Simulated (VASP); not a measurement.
## Geometry relaxation of AlIn3N4 (part 3 of 5)

Continued. System: AlIn3N4 (Cm, 8 atoms in the cell). Method: Kohn-Sham DFT of a periodic cell, LDA, VASP PAW LDA potentials, recommended, no spin polarisation (VASP 6.6.1); cutoff 300 eV, 5×3×5 k-mesh, Gaussian smearing of 0.02 eV. 

Geometry of the input (Å; fractional positions):
```
-3.4512  0.0000  0.0000
0.0000  5.9776  0.0000
1.7256  -2.9888  -5.5342
In 0.7504  0.4170  0.5007
In 0.2504  0.9170  0.5007
In 0.0004  0.3337  0.0007
Al 0.5004  0.8337  0.0007
N  0.5596  0.2263  0.1193
N  0.0596  0.7263  0.1193
N  0.8096  0.1430  0.6193
N  0.3096  0.6430  0.6193
```

## OSZICAR, continued
```
DAV:   1    -0.537571164390E+02   -0.14108E-04   -0.33416E-02  1866   0.104E+00    0.439E-02
RMM:   2    -0.537571640686E+02   -0.47630E-04   -0.57065E-04  2029   0.236E-01    0.174E-02
RMM:   3    -0.537571855449E+02   -0.21476E-04   -0.26193E-04  2477   0.118E-01    0.147E-02
RMM:   4    -0.537571881826E+02   -0.26378E-05   -0.27457E-05  2065   0.341E-02    0.170E-02
RMM:   5    -0.537571885409E+02   -0.35827E-06   -0.39086E-06  1250   0.172E-02
  29 F= -.53757189E+02 E0= -.53757189E+02  d E =-.254118E-03
       N       E                     dE             d eps       ncg     rms          rms(c)
DAV:   1    -0.537569661767E+02    0.22201E-03   -0.13403E-01  1776   0.208E+00    0.952E-02
RMM:   2    -0.537571570580E+02   -0.19088E-03   -0.22999E-03  2025   0.471E-01    0.377E-02
RMM:   3    -0.537572389710E+02   -0.81913E-04   -0.10121E-03  2456   0.233E-01    0.267E-02
RMM:   4    -0.537572511465E+02   -0.12175E-04   -0.12385E-04  2443   0.714E-02    0.319E-02
RMM:   5    -0.537572524880E+02   -0.13415E-05   -0.13542E-05  1851   0.229E-02    0.428E-02
RMM:   6    -0.537572506011E+02    0.18870E-05   -0.84130E-06  1512   0.171E-02    0.100E-02
RMM:   7    -0.537572507705E+02   -0.16943E-06   -0.23560E-06  1222   0.111E-02
  30 F= -.53757251E+02 E0= -.53757251E+02  d E =-.316347E-03
       N       E                     dE             d eps       ncg     rms          rms(c)
DAV:   1    -0.537571753811E+02    0.75220E-04   -0.85186E-02  1826   0.179E+00    0.106E-01
RMM:   2    -0.537573303934E+02   -0.15501E-03   -0.22638E-03  2026   0.369E-01    0.384E-02
RMM:   3    -0.537573740413E+02   -0.43648E-04   -0.71296E-04  2466   0.211E-01    0.289E-02
RMM:   4    -0.537573840313E+02   -0.99900E-05   -0.11430E-04  2426   0.620E-02    0.309E-02
RMM:   5    -0.537573848547E+02   -0.82342E-06   -0.10204E-05  1694   0.198E-02    0.340E-02
RMM:   6    -0.537573844940E+02    0.36065E-06   -0.32625E-06  1204   0.136E-02
  31 F= -.53757384E+02 E0= -.53757384E+02  d E =-.133724E-03
       N       E                     dE             d eps       ncg     rms          rms(c)
DAV:   1    -0.537573727545E+02    0.12100E-04   -0.14777E-02  2006   0.755E-01    0.418E-02
RMM:   2    -0.537573963151E+02   -0.23561E-04   -0.38280E-04  1986   0.152E-01    0.350E-02
RMM:   3    -0.537574028420E+02   -0.65269E-05   -0.12686E-04  2457   0.876E-02    0.249E-02
RMM:   4    -0.537574040066E+02   -0.11646E-05   -0.15990E-05  1980   0.247E-02    0.122E-02
RMM:   5    -0.537574040677E+02   -0.61100E-07   -0.25078E-06  1165   0.126E-02
  32 F= -.53757404E+02 E0= -.53757404E+02  d E =-.153297E-03
       N       E                     dE             d eps       ncg     rms          rms(c)
DAV:   1    -0.537574863831E+02   -0.82377E-04   -0.22252E-02  2170   0.105E+00    0.874E-02
RMM:   2    -0.537574710496E+02    0.15334E-04   -0.52858E-04  2020   0.199E-01    0.332E-02
RMM:   3    -0.537574659066E+02    0.51430E-05   -0.14954E-04  2086   0.889E-02    0.914E-03
RMM:   4    -0.537574682841E+02   -0.23774E-05   -0.42710E-05  2225   0.465E-02    0.133E-02
RMM:   5    -0.537574688117E+02   -0.52762E-06   -0.67751E-06  1499   0.193E-02
  33 F= -.53757469E+02 E0= -.53757469E+02  d E =-.647440E-04
       N       E                     dE             d eps       ncg     rms          rms(c)
DAV:   1    -0.537574717737E+02   -0.34896E-05   -0.38468E-04  2432   0.140E-01    0.110E-02
RMM:   2    -0.537574706940E+02    0.10797E-05   -0.10136E-05  1963   0.287E-02    0.809E-03
RMM:   3    -0.537574703153E+02    0.37871E-06   -0.34943E-06  1231   0.133E-02
  34 F= -.53757470E+02 E0= -.53757470E+02  d E =-.662476E-04
       N       E                     dE             d eps       ncg     rms          rms(c)
DAV:   1    -0.537575329120E+02   -0.62218E-04   -0.60524E-03  2679   0.773E-01    0.733E-02
RMM:   2    -0.537574838997E+02    0.49012E-04   -0.20207E-04  2120   0.143E-01    0.295E-02
RMM:   3    -0.537574792104E+02    0.46893E-05   -0.83708E-05  2152   0.674E-02    0.794E-03
RMM:   4    -0.537574803262E+02   -0.11158E-05   -0.21605E-05  1968   0.329E-02    0.125E-02
RMM:   5    -0.537574806793E+02   -0.35308E-06   -0.38019E-06  1283   0.154E-02
  35 F= -.53757481E+02 E0= -.53757481E+02  d E =-.103640E-04
       N       E                     dE             d eps       ncg     rms          rms(c)
DAV:   1    -0.537574829263E+02   -0.26001E-05   -0.22389E-04  2784   0.158E-01    0.351E-02
RMM:   2    -0.537574806609E+02    0.22654E-05   -0.10611E-05  1978   0.305E-02    0.185E-02
RMM:   3    -0.537574805990E+02    0.61849E-07   -0.46815E-06  1483   0.164E-02
  36 F= -.53757481E+02 E0= -.53757481E+02  d E =-.102838E-04
       N       E                     dE             d eps       ncg     rms          rms(c)
DAV:   1    -0.537574813404E+02   -0.67954E-06   -0.73016E-05  2769   0.820E-02    0.880E-03
RMM:   2    -0.537574807027E+02    0.63771E-06   -0.23982E-06   957   0.154E-02
  37 F= -.53757481E+02 E0= -.53757481E+02  d E =-.103875E-04
       N       E                     dE             d eps       ncg     rms          rms(c)
DAV:   1    -0.537574858583E+02   -0.45179E-05   -0.22847E-03  1866   0.281E-01    0.225E-02
RMM:   2    -0.537574878061E+02   -0.19478E-05   -0.65024E-05  1989   0.771E-02    0.103E-02
RMM:   3    -0.537574888903E+02   -0.10842E-05   -0.34237E-05  2301   0.404E-02    0.638E-03
RMM:   4    -0.537574891522E+02   -0.26185E-06   -0.32066E-06  1168   0.130E-02
  38 F= -.53757489E+02 E0= -.53757489E+02  d E =-.844946E-05
       N       E                     dE             d eps       ncg     rms          rms(c)
DAV:   1    -0.537574902944E+02   -0.14041E-05   -0.45646E-04  2011   0.126E-01    0.860E-03
RMM:   2    -0.537574903482E+02   -0.53758E-07   -0.13440E-05  1933   0.341E-02    0.465E-03
RMM:   3    -0.537574903715E+02   -0.23386E-07   -0.68319E-06  1530   0.184E-02
  39 F= -.53757490E+02 E0= -.53757490E+02  d E =-.966883E-05
       N       E                     dE             d eps       ncg     rms          rms(c)
DAV:   1    -0.537575167338E+02   -0.26386E-04   -0.21496E-03  2448   0.523E-01    0.462E-02
RMM:   2    -0.537574948883E+02    0.21846E-04   -0.94361E-05  2107   0.981E-02    0.177E-02
RMM:   3    -0.537574930772E+02    0.18111E-05   -0.38481E-05  2143   0.464E-02    0.560E-03
RMM:   4    -0.537574937786E+02   -0.70145E-06   -0.10825E-05  1521   0.225E-02    0.869E-03
RMM:   5    -0.537574939974E+02   -0.21881E-06   -0.23023E-06  1106   0.131E-02
  40 F= -.53757494E+02 E0= -.53757494E+02  d E =-.362590E-05
```

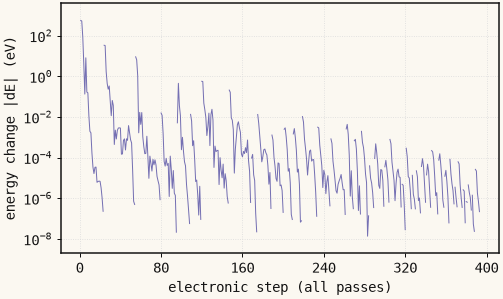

Convergence of the self-consistent field: energy change |dE| against the electronic step. Each stretch of the curve is the SCF of one geometry step of a relaxation. The 40 ionic steps take 2 to 31 electronic steps each. The density is held fixed in the first few steps, and dE rises again when its update begins.

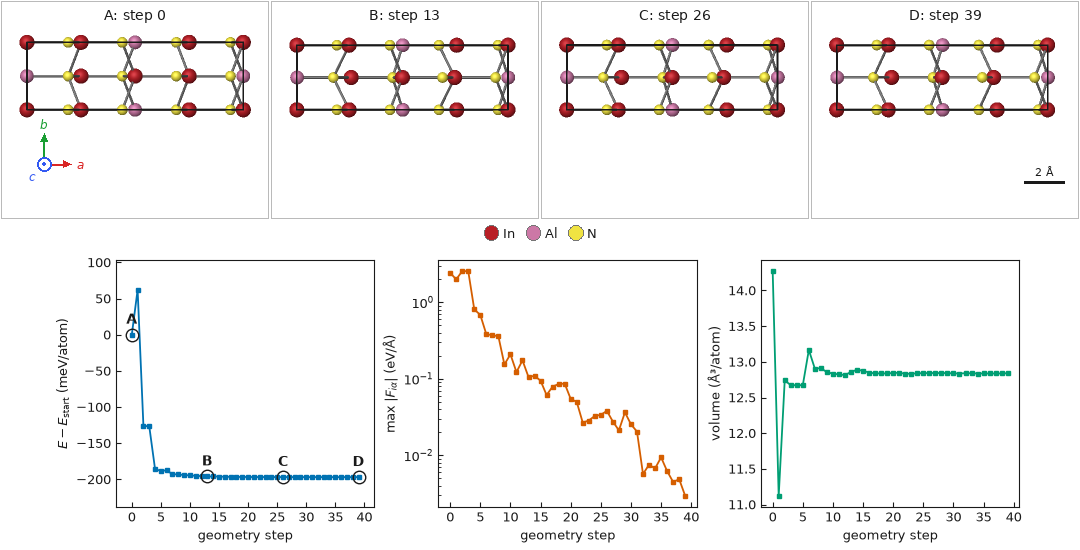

Frames of the relaxation (ball-and-stick view of the cell 2 times as large as that of the calculation, set on its symmetry axes, along the c axis) above the curves, on which the letters mark them (steps are counted from 0).

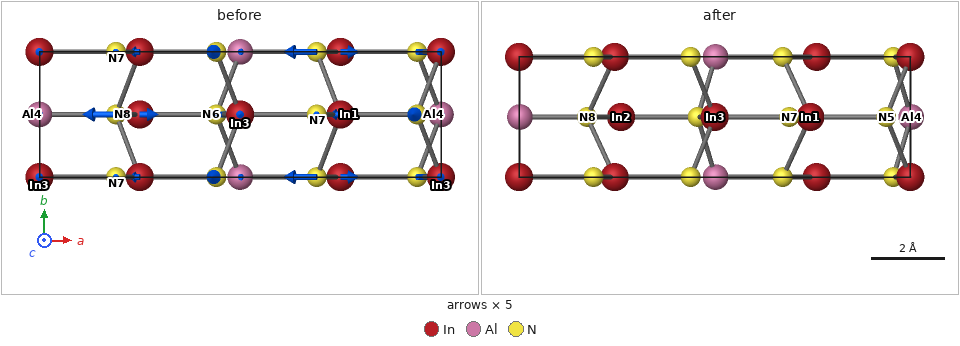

Before (left) and after (right) the relaxation, at one scale (ball-and-stick view of the cell 2 times as large as that of the calculation, set on its symmetry axes, along the c axis). The blue arrows give the displacements (without the part carried along by the change of the cell), magnified 5 times. The energy falls by 197 meV per atom in 39 geometry steps. The largest force component goes from 2.4 to 0.003 eV/Å. The largest move relative to the cell is that of N6, 0.21 Å. Largest moves by element: N 0.21 Å, In 0.11 Å, Al 0.02 Å. The volume changes by −10.0 %, with a 12.579 → 12.239 Å (−2.7 %), b 3.451 → 3.312 Å (−4.0 %), c 5.978 → 5.757 Å (−3.7 %). Distances before and after: Al4–N8 2.111 → 1.853 Å, Al4–N5 2.098 → 1.862 Å, Al4–N6 2.098 → 1.922 Å, In3–N7 2.111 → 2.053 Å. Among the angles that change: N6–In2–N8 108.2° → 120.8°, In2–N6–In3 108.2° → 98.6°, In2–N8–Al4 108.2° → 117.8°. The space group stays Cm (No. 8). (Atoms are counted from 1 in the order of the input.)

## Parts of OUTCAR
```
SYSTEM = AlIn3N4
   PREC = Accurate
   ENCUT = 300
   EDIFF = 1E-6
   ISMEAR = 0
   LREAL = .False.
   LASPH = .True.
   NELM = 100
   ISIF = 3
   GGA = CA
   IBRION = 2
   NSW = 40
   EDIFFG = -0.005

 ion  position               nearest neighbor table
   1  0.750  0.417  0.501-   7 2.10   8 2.10   8 2.10   5 2.11   3 3.41   4 3.41   4 3.41   3 3.41
                             4 3.41   3 3.41   2 3.45   2 3.45   2 3.45   2 3.45
   2  0.250  0.917  0.501-   8 2.10   7 2.10   7 2.10   6 2.11   4 3.41   3 3.41   3 3.41   4 3.41
                             3 3.41   4 3.41   1 3.45   1 3.45   1 3.45   1 3.45
   3  0.000  0.334  0.001-   6 2.10   5 2.10   5 2.10   7 2.11   2 3.41   1 3.41   1 3.41   2 3.41
                             1 3.41   2 3.41   4 3.45   4 3.45   4 3.45   4 3.45
   4  0.500  0.834  0.001-   5 2.10   6 2.10   6 2.10   8 2.11   1 3.41   2 3.41   1 3.41   2 3.41
                             2 3.41   1 3.41   3 3.45   3 3.45   3 3.45   3 3.45
   5  0.560  0.226  0.119-   4 2.10   3 2.10   3 2.10   1 2.11
   6  0.060  0.726  0.119-   3 2.10   4 2.10   4 2.10   2 2.11
   7  0.810  0.143  0.619-   1 2.10   2 2.10   2 2.10   3 2.11
   8  0.310  0.643  0.619-   2 2.10   1 2.10   1 2.10   4 2.11

  LATTYP: Found a body centered orthorhombic cell.
 ALAT       =     3.4511541600
 B/A-ratio  =     1.7320508047
 C/A-ratio  =     3.2071687171

  Lattice vectors:

 A1 = (  -1.7255770800,   2.9887871700,   5.5342168300)
 A2 = (   1.7255770800,  -2.9887871700,   5.5342168300)
 A3 = (   1.7255770800,   2.9887871700,  -5.5342168300)

Analysis of symmetry for initial positions (statically):
=====================================================================
 Subroutine PRICEL returns:
 Original cell was already a primitive cell.

 Routine SETGRP: Setting up the symmetry group for a
 body centered orthorhombic supercell.

 Subroutine GETGRP returns: Found  2 space group operations
 (whereof  2 operations were pure point group operations)
 out of a pool of  8 trial point group operations.

The static configuration has the point symmetry C_1h.

Analysis of symmetry for dynamics (positions and initial velocities):
=====================================================================
 Subroutine PRICEL returns:
 Original cell was already a primitive cell.

 Routine SETGRP: Setting up the symmetry group for a
 body centered orthorhombic supercell.

 Subroutine GETGRP returns: Found  2 space group operations
 (whereof  2 operations were pure point group operations)
 out of a pool of  8 trial point group operations.

The dynamic configuration has the point symmetry C_1h.

 Subroutine INISYM returns: Found  2 space group operations
 (whereof  2 operations are pure point group operations),
 and found     1 'primitive' translations

----------------------------------------------------------------------------------------

                                     Primitive cell

  volume of cell :     114.1683

  direct lattice vectors                    reciprocal lattice vectors
    -3.451154160  0.000000000  0.000000000    -0.289758137  0.000000000 -0.090347020
     0.000000000  5.977574340  0.000000000     0.000000000  0.167291939 -0.090347020
     1.725577080 -2.988787170 -5.534216830     0.000000000  0.000000000 -0.180694040

  length of vectors
     3.451154160  5.977574340  6.522117825     0.303516659  0.190129369  0.180694040

  position of ions in fractional coordinates (direct lattice)
     0.750356490  0.417023160  0.500713000
     0.250356490  0.917023160  0.500713000
     0.000356510  0.333689840  0.000713000
     0.500356510  0.833689840  0.000713000
     0.559643500  0.226310160  0.119287000
     0.059643490  0.726310160  0.119287000
     0.809643500  0.142976830  0.619287000
     0.309643500  0.642976840  0.619287000

  ion indices of the primitive-cell ions
   primitive index   ion index
                 1           1
                 2           2
                 3           3
                 4           4
                 5           5
                 6           6
                 7           7
                 8           8

----------------------------------------------------------------------------------------

 KPOINTS: Automatic mesh

Automatic generation of k-mesh.
 Grid dimensions read from file:
 generate k-points for:    5    3    5

 Generating k-lattice:

  Cartesian coordinates                     Fractional coordinates (reciprocal lattice)
    -0.057951627  0.000000000 -0.018069404     0.200000000  0.000000000  0.000000000
     0.000000000  0.055763980 -0.030115673     0.000000000  0.333333333 -0.000000000
     0.000000000  0.000000000 -0.036138808     0.000000000  0.000000000  0.200000000

  Length of vectors
     0.060703332  0.063376456  0.036138808

  Shift w.r.t. Gamma in fractional coordinates (k-lattice)
     0.000000000  0.000000000  0.000000000

 -----------------------------------------------------------------------------
|                                                                             |
|           W    W    AA    RRRRR   N    N  II  N    N   GGGG   !!!           |
|           W    W   A  A   R    R  NN   N  II  NN   N  G    G  !!!           |
|           W    W  A    A  R    R  N N  N  II  N N  N  G       !!!           |
|           W WW W  AAAAAA  RRRRR   N  N N  II  N  N N  G  GGG   !            |
|           WW  WW  A    A  R   R   N   NN  II  N   NN  G    G                |
|           W    W  A    A  R    R  N    N  II  N    N   GGGG   !!!           |
|                                                                             |
|     Your reciprocal lattice and k-lattice belong to different lattice       |
|     classes:                                                                |
|                                                                             |
|        The reciprocal lattice is face-centered orthorhombic,                |
|        whereas your k-lattice is base-centered monoclinic.                  |
|                                                                             |
|     Results are often still useful ...                                      |
|                                                                             |
 -----------------------------------------------------------------------------

 WARNING: IBZKPT: internal override: KBLOWUP is changed to .FALSE.
      ... skipping the blow-up phase ...

 Subroutine IBZKPT returns following result:
 ===========================================

 Found     24 irreducible k-points:

 Following reciprocal coordinates:
            Coordinates               Weight
  0.000000  0.000000  0.000000      1.000000
  0.200000  0.000000 -0.000000      4.000000
  0.400000  0.000000  0.000000      4.000000
  0.000000  0.333333  0.000000      2.000000
  0.200000  0.333333  0.000000      4.000000
  0.400000  0.333333  0.000000      4.000000
 -0.400000  0.333333  0.000000      4.000000
 -0.200000  0.333333  0.000000      4.000000
  0.000000  0.000000  0.200000      2.000000
  0.200000  0.000000  0.200000      4.000000
  0.400000  0.000000  0.200000      4.000000
 -0.400000  0.000000  0.200000      2.000000
  0.000000  0.333333  0.200000      2.000000
  0.200000  0.333333  0.200000      4.000000
  0.400000  0.333333  0.200000      4.000000
 -0.400000  0.333333  0.200000      4.000000
  0.000000 -0.333333  0.200000      2.000000
  0.200000 -0.333333  0.200000      4.000000
  0.400000 -0.333333  0.200000      4.000000
  0.000000  0.000000  0.400000      2.000000
  0.200000  0.000000  0.400000      2.000000
  0.000000  0.333333  0.400000      2.000000
  0.200000  0.333333  0.400000      4.000000
  0.000000 -0.333333  0.400000      2.000000
```

(Continued in part 4 of 5.)

Time and hardware: the LDA cell relaxation behind this (8 atoms in its input) took 15 min of wall time on 2 MPI ranks of Intel Xeon Platinum 8488C (Sapphire Rapids). Launch command: `mpirun -np 2 vasp_std > vasp.out`. The host was shared, so the time is rough.

Follow-up:

A setting needs another look in the VASP run above. ENCUT = 300 eV lies below the default cutoff (ENMAX) of the N potential. An incomplete basis shows most in the stress, where it acts as a false pressure (Pulay stress), and so also in a relaxed cell. The usual choice for stresses is about 1.3 times the largest ENMAX.

So the calculation was run again with this line in the INCAR, and nothing else changed:

```
ENCUT = 520
```

|  | first run | second run |
| --- | --- | --- |
| relaxed volume per atom (Å³) | 12.84 | 13.77 |
| relaxed length of the first cell vector (Å) | 3.312 | 3.390 |
| relaxed length of the second cell vector (Å) | 5.757 | 5.888 |
| relaxed length of the third cell vector (Å) | 6.340 | 6.494 |
| gap on the k mesh (eV) | 0.66 | 0.49 |

With the change the relaxed volume per atom grows by 0.93 Å³ (7.2 %) and the gap falls by 0.17 eV. As far as this setting goes, the second run's values are the better ones. The other settings and the input cell are as before, and weren't tested.

Both runs used VASP 6.6.1, the later one in a build with local bug fixes that don't change this comparison. The second took 16 min on one core of an Intel Xeon 6975P-C, on a shared host.
